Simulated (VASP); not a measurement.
Geometry relaxation, with input and output: AlN (part 3 of 3)

The same run, continued: AlN (P6₃mc, 4 atoms in the cell); Kohn-Sham DFT of a periodic cell, PBE, VASP PAW PBE potentials, recommended, no spin polarisation (VASP 6.6.1); cutoff 250 eV, 12×12×6 k-mesh, Gaussian smearing of 0.02 eV. The structure derives from an entry of the Crystallography Open Database.

Geometry of the input (Å; fractional positions):
```
3.1130  0.0000  0.0000
-1.5565  2.6959  0.0000
0.0000  0.0000  4.9810
Al 0.3333  0.6667  0.0000
Al 0.6667  0.3333  0.5000
N  0.3333  0.6667  0.3800
N  0.6667  0.3333  0.8800
```

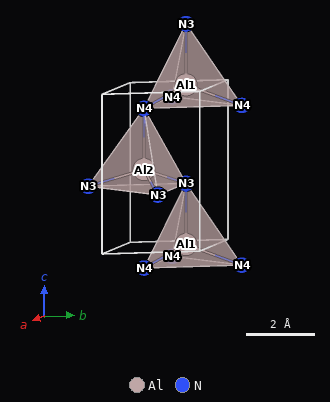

*The geometry at step 5, counting from 0 (polyhedral view of the cell of the calculation, seen slightly off an axis; polyhedra are completed across the faces of the cell; atoms are numbered from 1 in the order of the input).*

Parts of OUTCAR, continued
```
------------------------ aborting loop because EDIFF is reached ----------------------------------------

  FORCE on cell =-STRESS in cart. coord.  units (eV):
  Direction    XX          YY          ZZ          XY          YZ          ZX
  --------------------------------------------------------------------------------------
  -------------------------------------------------------------------------------------
  Total       -0.0240252     -0.0240252     -0.0319441      0.0000000     -0.0000000      0.0000000
  in kB       -1.0392904     -1.0392904     -1.3818459      0.0000000     -0.0000000      0.0000000
  external PRESSURE =      -1.1534756 kB  Pullay stress =       0.0000000 kB

 VOLUME and BASIS-vectors are now :
 -----------------------------------------------------------------------------
  energy-cutoff  :      250.00
  volume of cell :       37.04
      direct lattice vectors                 reciprocal lattice vectors
     2.997614606  0.000000000  0.000000000     0.333598588  0.192603235 -0.000000000
    -1.498807303  2.596010398 -0.000000000    -0.000000000  0.385206469  0.000000000
     0.000000000 -0.000000000  4.759471416    -0.000000000  0.000000000  0.210107365

 POSITION                                       TOTAL-FORCE (eV/Angst)
 -----------------------------------------------------------------------------------
     -0.00000      1.73067      4.74860        -0.000000      0.000000     -0.000399
      1.49881      0.86534      2.36887        -0.000000     -0.000000     -0.000399
     -0.00000      1.73067      1.81947        -0.000000     -0.000000      0.000399
      1.49881      0.86534      4.19920         0.000000     -0.000000      0.000399
 -----------------------------------------------------------------------------------
    total drift:                               -0.000008      0.000004     -0.000351

  FREE ENERGIE OF THE ION-ELECTRON SYSTEM (eV)
  ---------------------------------------------------
  free  energy   TOTEN  =       -30.3534110290 eV

  energy  without entropy=      -30.3534110290  energy(sigma->0) =      -30.35341103

--------------------------------------- Ionic step       10  -------------------------------------------

 number of electron      16.0000006 magnetization

------------------------ aborting loop because EDIFF is reached ----------------------------------------

  FORCE on cell =-STRESS in cart. coord.  units (eV):
  Direction    XX          YY          ZZ          XY          YZ          ZX
  --------------------------------------------------------------------------------------
  -------------------------------------------------------------------------------------
  Total        0.0216381      0.0216381      0.0308563      0.0000000      0.0000000     -0.0000000
  in kB        0.9365997      0.9365997      1.3356116      0.0000000      0.0000000     -0.0000000
  external PRESSURE =       1.0696037 kB  Pullay stress =       0.0000000 kB

 VOLUME and BASIS-vectors are now :
 -----------------------------------------------------------------------------
  energy-cutoff  :      250.00
  volume of cell :       37.01
      direct lattice vectors                 reciprocal lattice vectors
     2.997157621 -0.000000000  0.000000000     0.333649453  0.192632601 -0.000000000
    -1.498578810  2.595614637 -0.000000000    -0.000000000  0.385265203  0.000000000
     0.000000000 -0.000000000  4.758005327    -0.000000000  0.000000000  0.210172106

 POSITION                                       TOTAL-FORCE (eV/Angst)
 -----------------------------------------------------------------------------------
     -0.00000      1.73041      4.74711        -0.000000      0.000000     -0.003025
      1.49858      0.86520      2.36811        -0.000000      0.000000     -0.003025
     -0.00000      1.73041      1.81894         0.000000     -0.000000      0.003025
      1.49858      0.86520      4.19794         0.000000      0.000000      0.003025
 -----------------------------------------------------------------------------------
    total drift:                               -0.000008      0.000004     -0.000978

  FREE ENERGIE OF THE ION-ELECTRON SYSTEM (eV)
  ---------------------------------------------------
  free  energy   TOTEN  =       -30.3534125346 eV

  energy  without entropy=      -30.3534125346  energy(sigma->0) =      -30.35341253

--------------------------------------- Ionic step       11  -------------------------------------------

 number of electron      16.0000006 magnetization

 Free energy of the ion-electron system (eV)
  ---------------------------------------------------
  ext. energy  EPLUGINS =         0.00000000
  ---------------------------------------------------
  free energy    TOTEN  =       -30.35341600 eV

  energy without entropy =      -30.35341600  energy(sigma->0) =      -30.35341600

 E-fermi :   7.6063     XC(G=0): -11.4547

 val. band max:        7.4942631932   @ k =   0.0000   0.0000   0.0000
 cond. band min:      12.5622359754   @ k =   0.0000   0.0000   0.0000
 fundamental gap:      5.0679727822
 Fermi energy:         7.6063223330

 k-point     1 :       0.0000    0.0000    0.0000
  band No.  band energies     occupation
      1      -8.7091      2.00000
      2      -6.1794      2.00000
      3       0.8179      2.00000
      4       6.4803      2.00000
      5       6.4804      2.00000
      6       7.1869      2.00000
      7       7.1869      2.00000
      8       7.4943      2.00000
      9      12.5622      0.00000
     10      15.0138      0.00000
     11      19.1279      0.00000
     12      19.3665      0.00000

 k-point     2 :       0.0833    0.0000    0.0000
  band No.  band energies     occupation
      1      -8.6089      2.00000
      2      -6.1221      2.00000
      3       0.9432      2.00000
      4       6.0324      2.00000
      5       6.3392      2.00000
      6       6.8043      2.00000
      7       7.1893      2.00000
      8       7.4609      2.00000
      9      12.9882      0.00000
     10      15.3993      0.00000
     11      18.5905      0.00000
     12      18.7405      0.00000

 k-point     3 :       0.1667    0.0000    0.0000
  band No.  band energies     occupation
      1      -8.3181      2.00000
      2      -5.9665      2.00000
      3       1.2936      2.00000
      4       4.9638      2.00000
      5       5.8803      2.00000
      6       6.0612      2.00000
      7       7.1491      2.00000
      8       7.3197      2.00000
      9      13.8546      0.00000
     10      16.0597      0.00000
     11      17.2390      0.00000
     12      18.0837      0.00000

 k-point     4 :       0.2500    0.0000    0.0000
  band No.  band energies     occupation
      1      -7.8625      2.00000
      2      -5.7629      2.00000
      3       1.8467      2.00000
      4       3.6450      2.00000
      5       4.8401      2.00000
      6       5.7046      2.00000
      7       7.0094      2.00000
      8       7.0351      2.00000
      9      14.4128      0.00000
     10      15.6008      0.00000
     11      16.2766      0.00000
     12      18.5732      0.00000

 k-point     5 :       0.3333    0.0000    0.0000
  band No.  band energies     occupation
      1      -7.2960      2.00000
      2      -5.5977      2.00000
      3       2.4660      2.00000
      4       2.6133      2.00000
      5       3.8651      2.00000
      6       5.3993      2.00000
      7       6.5650      2.00000
      8       6.9270      2.00000
      9      14.1797      0.00000
     10      14.5458      0.00000
     11      16.3850      0.00000
     12      18.7833      0.00000

 [... the levels of 18 k-points are left out ...]

 k-point    24 :       0.3333    0.0000    0.1667
  band No.  band energies     occupation
      1      -7.2005      2.00000
      2      -5.7336      2.00000
      3       2.0441      2.00000
      4       3.1637      2.00000
      5       3.8212      2.00000
      6       5.4791      2.00000
      7       6.6368      2.00000
      8       6.7841      2.00000
      9      13.7645      0.00000
     10      14.5539      0.00000
     11      16.9147      0.00000
     12      18.5879      0.00000

 [... further k-points ...]

------------------------ aborting loop because EDIFF is reached ----------------------------------------

  FORCE on cell =-STRESS in cart. coord.  units (eV):
  Direction    XX          YY          ZZ          XY          YZ          ZX
  --------------------------------------------------------------------------------------
  -------------------------------------------------------------------------------------
  Total        0.0002107      0.0002107      0.0037194      0.0000000      0.0000000     -0.0000000
  in kB        0.0091167      0.0091167      0.1609484      0.0000000      0.0000000     -0.0000000
  external PRESSURE =       0.0597273 kB  Pullay stress =       0.0000000 kB

 VOLUME and BASIS-vectors are now :
 -----------------------------------------------------------------------------
  energy-cutoff  :      250.00
  volume of cell :       37.02
      direct lattice vectors                 reciprocal lattice vectors
     2.997360107 -0.000000000  0.000000000     0.333626913  0.192619588 -0.000000000
    -1.498680054  2.595789995 -0.000000000    -0.000000000  0.385239176  0.000000000
     0.000000000 -0.000000000  4.758654938    -0.000000000  0.000000000  0.210143415

 POSITION                                       TOTAL-FORCE (eV/Angst)
 -----------------------------------------------------------------------------------
     -0.00000      1.73053      4.74777        -0.000000     -0.000000     -0.001884
      1.49868      0.86526      2.36844        -0.000000      0.000000     -0.001884
     -0.00000      1.73053      1.81917        -0.000000     -0.000000      0.001884
      1.49868      0.86526      4.19850         0.000000      0.000000      0.001884
 -----------------------------------------------------------------------------------
    total drift:                               -0.000008      0.000004     -0.000858

  FREE ENERGIE OF THE ION-ELECTRON SYSTEM (eV)
  ---------------------------------------------------
  free  energy   TOTEN  =       -30.3534159967 eV

  energy  without entropy=      -30.3534159967  energy(sigma->0) =      -30.35341600

 reached required accuracy - stopping structural energy minimisation
```

CONTCAR
```
AlN
   1.00000000000000
     2.9973601071304210   -0.0000000000000000    0.0000000000000000
    -1.4986800535652105    2.5957899953068124   -0.0000000000000000
     0.0000000000000000   -0.0000000000000000    4.7586549378898546
  Al              N
     2     2
Direct
     0.3333333300000021    0.6666666699999979    0.9977127362842103
     0.6666666699999979    0.3333333300000021    0.4977127362842104
     0.3333333300000021    0.6666666699999979    0.3822872637157922
     0.6666666699999979    0.3333333300000021    0.8822872637157922

  0.00000000E+00  0.00000000E+00  0.00000000E+00
  0.00000000E+00  0.00000000E+00  0.00000000E+00
  0.00000000E+00  0.00000000E+00  0.00000000E+00
  0.00000000E+00  0.00000000E+00  0.00000000E+00
```

Trajectory as extended XYZ (Å, eV, eV/Å), 11 frames, from step=0 to step=10
```
4
Lattice="3.1130 0.0000 0.0000 -1.5565 2.6959 0.0000 0.0000 0.0000 4.9810" Properties=species:S:1:pos:R:3:forces:R:3 step=0 energy=-29.75606
Al    0.0000    1.7973    0.0000    0.0000   0.0000  -0.1252
Al    1.5565    0.8986    2.4905    0.0000   0.0000  -0.1252
N     0.0000    1.7973    1.8928    0.0000   0.0000   0.1252
N     1.5565    0.8986    4.3833    0.0000   0.0000   0.1252
4
Lattice="2.7469 0.0000 0.0000 -1.3735 2.3789 0.0000 0.0000 0.0000 4.4215" Properties=species:S:1:pos:R:3:forces:R:3 step=1 energy=-27.45228
Al    0.0000    1.5859    4.4162    0.0000   0.0000   0.0927
Al    1.3735    0.7930    2.2054    0.0000   0.0000   0.0927
N     0.0000    1.5859    1.6855    0.0000   0.0000  -0.0927
N     1.3735    0.7930    3.8963    0.0000   0.0000  -0.0927
4
Lattice="2.9987 0.0000 0.0000 -1.4994 2.5970 0.0000 0.0000 0.0000 4.8064" Properties=species:S:1:pos:R:3:forces:R:3 step=2 energy=-30.34540
Al    0.0000    1.7313    4.8051    0.0000   0.0000  -0.1339
Al    1.4994    0.8657    2.4019    0.0000   0.0000  -0.1339
N     0.0000    1.7313    1.8277    0.0000   0.0000   0.1339
N     1.4994    0.8657    4.2309    0.0000   0.0000   0.1339
4
Lattice="2.9901 0.0000 0.0000 -1.4950 2.5895 0.0000 0.0000 0.0000 4.7931" Properties=species:S:1:pos:R:3:forces:R:3 step=3 energy=-30.34977
Al    0.0000    1.7263    4.7917    0.0000   0.0000  -0.1322
Al    1.4950    0.8632    2.3951    0.0000   0.0000  -0.1322
N     0.0000    1.7263    1.8228    0.0000   0.0000   0.1322
N     1.4950    0.8632    4.2194    0.0000   0.0000   0.1322
4
Lattice="2.9876 0.0000 0.0000 -1.4938 2.5874 0.0000 0.0000 0.0000 4.7894" Properties=species:S:1:pos:R:3:forces:R:3 step=4 energy=-30.34988
Al    0.0000    1.7249    4.7879    0.0000   0.0000  -0.1316
Al    1.4938    0.8625    2.3932    0.0000   0.0000  -0.1316
N     0.0000    1.7249    1.8215    0.0000   0.0000   0.1316
N     1.4938    0.8625    4.2161    0.0000   0.0000   0.1316
4
Lattice="2.9909 0.0000 0.0000 -1.4955 2.5902 -0.0000 0.0000 0.0000 4.7778" Properties=species:S:1:pos:R:3:forces:R:3 step=5 energy=-30.35235
Al    0.0000    1.7268    4.7708    0.0000   0.0000  -0.0062
Al    1.4955    0.8634    2.3819    0.0000   0.0000  -0.0062
N     0.0000    1.7268    1.8226    0.0000   0.0000   0.0062
N     1.4955    0.8634    4.2115    0.0000   0.0000   0.0062
4
Lattice="2.9928 0.0000 0.0000 -1.4964 2.5918 -0.0000 0.0000 0.0000 4.7713" Properties=species:S:1:pos:R:3:forces:R:3 step=6 energy=-30.35270
Al    0.0000    1.7279    4.7611    0.0000   0.0000   0.0608
Al    1.4964    0.8639    2.3755    0.0000   0.0000   0.0608
N     0.0000    1.7279    1.8232    0.0000   0.0000  -0.0608
N     1.4964    0.8639    4.2088    0.0000   0.0000  -0.0608
4
Lattice="3.0012 0.0000 0.0000 -1.5006 2.5991 -0.0000 0.0000 -0.0000 4.7509" Properties=species:S:1:pos:R:3:forces:R:3 step=7 energy=-30.35303
Al    0.0000    1.7327    4.7395    0.0000   0.0000  -0.0453
Al    1.5006    0.8664    2.3640    0.0000   0.0000  -0.0453
N     0.0000    1.7327    1.8167    0.0000   0.0000   0.0453
N     1.5006    0.8664    4.1922    0.0000   0.0000   0.0453
4
Lattice="2.9976 0.0000 0.0000 -1.4988 2.5960 -0.0000 0.0000 -0.0000 4.7595" Properties=species:S:1:pos:R:3:forces:R:3 step=8 energy=-30.35341
Al    0.0000    1.7307    4.7486    0.0000   0.0000  -0.0004
Al    1.4988    0.8653    2.3689    0.0000   0.0000  -0.0004
N     0.0000    1.7307    1.8195    0.0000   0.0000   0.0004
N     1.4988    0.8653    4.1992    0.0000   0.0000   0.0004
4
Lattice="2.9972 -0.0000 0.0000 -1.4986 2.5956 -0.0000 0.0000 -0.0000 4.7580" Properties=species:S:1:pos:R:3:forces:R:3 step=9 energy=-30.35341
Al    0.0000    1.7304    4.7471    0.0000   0.0000  -0.0030
Al    1.4986    0.8652    2.3681    0.0000   0.0000  -0.0030
N     0.0000    1.7304    1.8189    0.0000   0.0000   0.0030
N     1.4986    0.8652    4.1979    0.0000   0.0000   0.0030
4
Lattice="2.9974 -0.0000 0.0000 -1.4987 2.5958 -0.0000 0.0000 -0.0000 4.7587" Properties=species:S:1:pos:R:3:forces:R:3 step=10 energy=-30.35342
Al    0.0000    1.7305    4.7478    0.0000   0.0000  -0.0019
Al    1.4987    0.8653    2.3684    0.0000   0.0000  -0.0019
N     0.0000    1.7305    1.8192    0.0000   0.0000   0.0019
N     1.4987    0.8653    4.1985    0.0000   0.0000   0.0019
```

Summary

| quantity | value |
| --- | --- |
| outcome | converged |
| space group (tolerance 0.01 Å) | P6₃mc (186) |
| electrons treated | 16 |
| free energy | −30.3534 eV |
| Fermi energy | 7.606 eV |
| gap on the k-point mesh | 5.07 eV |
| pressure | 0.01 GPa |
| final volume | 37.02 Å³ |
| largest force (length of the vector) at the end | 0.002 eV/Å |
| final cell | a = 2.997 Å, b = 2.997 Å, c = 4.759 Å, α = 90.00°, β = 90.00°, γ = 120.00° |
| wall time | 36 s (CPU time 2 min) |
| peak memory | 0.1 GiB |

The volume changed by more than 5 % on the plane waves of the start, so the result carries a basis error; a second relaxation from the end is advised.

Hardware used: 4 MPI ranks of AMD EPYC 7R43 (Zen 3). The host was shared with other jobs.

A closer look at the VASP input:

There is a fault in the input of the VASP run above. ENCUT = 250 eV lies below the default cutoff (ENMAX) of the N potential. An incomplete basis shows most in the stress, where it acts as a false pressure (Pulay stress), and so also in a relaxed cell. The usual choice for stresses is about 1.3 times the largest ENMAX.

So the calculation was run again with this line in the INCAR, all else as before:

```
ENCUT = 520
```

|  | first run | second run |
| --- | --- | --- |
| relaxed volume per atom (Å³) | 9.26 | 10.63 |
| relaxed length of the first cell vector (Å) | 2.997 | 3.129 |
| relaxed length of the third cell vector (Å) | 4.759 | 5.016 |
| gap on the k mesh (eV) | 5.07 | 4.06 |

With the change the relaxed volume per atom grows by 1.37 Å³ (15 %) and the gap falls by 1.01 eV. As far as this setting goes, the second run's values are the better ones. The other settings and the input cell are as before, and weren't tested.

Both runs used VASP 6.6.1, the later one in a build with local bug fixes that don't change this comparison. The second took 84 s on one core of an Intel Xeon Platinum 8375C, on a shared host.

The run was launched with:

```sh
cat potpaw_PBE.64/Al/POTCAR potpaw_PBE.64/N/POTCAR > POTCAR
mpirun -np 4 vasp_std > vasp.out
```
